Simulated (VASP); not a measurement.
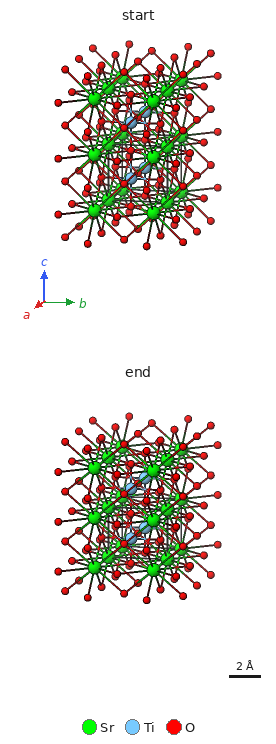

The structure of crystalline SrTiO₃ (a generated structure, set up in P4/mmm) before (top) and after (bottom) a relaxation, at one scale.

A ball-and-stick model of the cell of the calculation, repeated 2 × 1 × 2 with one cell outlined, seen slightly off an axis.

The run lets the atoms and part of the cell move.

Theory: VASP, Kohn-Sham DFT of a periodic cell, LDA, VASP PAW LDA potentials, recommended.

Input file:
```
SYSTEM = SrTiO3
  ALGO = Fast
  EDIFF = 1E-6
  EDIFFG = -0.01
  ENCUT = 220
  IBRION = 2
  ISIF = 3
  ISMEAR = 0
  LASPH = .True.
  LATTICE_CONSTRAINTS = .FALSE. .FALSE. .TRUE.
  LCHARG = .False.
  LREAL = .False.
  LWAVE = .False.
  NELM = 80
  NSW = 60
  PREC = Accurate
  SIGMA = 0.02
```

Run as
```bash
cat potpaw_LDA.64/Sr_sv/POTCAR potpaw_LDA.64/Ti_sv/POTCAR potpaw_LDA.64/O/POTCAR > POTCAR
mpirun -np 1 vasp_std > vasp.out
```

What changed between the two?

No atom moves by more than 0.005 Å relative to the cell. The drawn cell changes as follows: a = b unchanged at 4.028 Å, c 3.779 → 3.364 Å (−11.0 %); the volume changes by −11.0 %. Near-neighbour distances that change, for instance: Sr–Sr 3.779 → 3.364 Å, O–Ti 1.889 → 1.682 Å, O–Sr 2.761 → 2.624 Å, Sr–Ti 3.418 → 3.308 Å. Among the angles between lasting bonds that change: Sr–O–Sr 93.7° → 100.3°, Sr–O–Sr 86.3° → 79.7°. The space group stays P4/mmm (No. 123). After 8 geometry steps the energy has fallen by 550 meV per atom. All forces vanish by symmetry, so only the cell relaxes. Pressure: −128.88 GPa at the start and −81.66 GPa at the end. At step 1 the optimiser overshot: the energy rose above the start, and the next steps came back. The volume changes by over a tenth within one run on a fixed set of plane waves, so the end point should be relaxed again from the new cell.

Time and hardware: the LDA cell relaxation behind this (5 atoms in its input) took 61 s (wall time) on one MPI rank of Intel Xeon 6975P-C (Granite Rapids). The host was shared with other jobs, which can slow a run.

Follow-up:

There is a fault in the input of the VASP run above. ENCUT = 220 eV lies below the default cutoff (ENMAX) of the O potential. An incomplete basis shows most in the stress, where it acts as a false pressure (Pulay stress), and so also in a relaxed cell. The usual choice for stresses is about 1.3 times the largest ENMAX.

So the calculation was run again with this line in the INCAR, and nothing else changed:

```
ENCUT = 520
```

|  | first run | second run |
| --- | --- | --- |
| relaxed volume per atom (Å³) | 10.92 | 12.26 |
| relaxed length of the third cell vector (Å) | 3.364 | 3.777 |
| gap on the k mesh (eV) | 1.98 | 1.84 |

With the change the relaxed volume per atom grows by 1.34 Å³ (12 %) and the gap falls by 0.14 eV. As far as this setting goes, the second run's values are the better ones. The other settings and the input cell are as before, and weren't tested. The table's cell vectors are those of the input file, which needn't be the axes named or drawn above. Both runs hold part of the cell fixed (LATTICE_CONSTRAINTS).

Both runs used VASP 6.6.1, the later one in a build with local bug fixes that don't change this comparison. The second took 35 s on one core of an Intel Xeon 6975P-C, on a shared host.
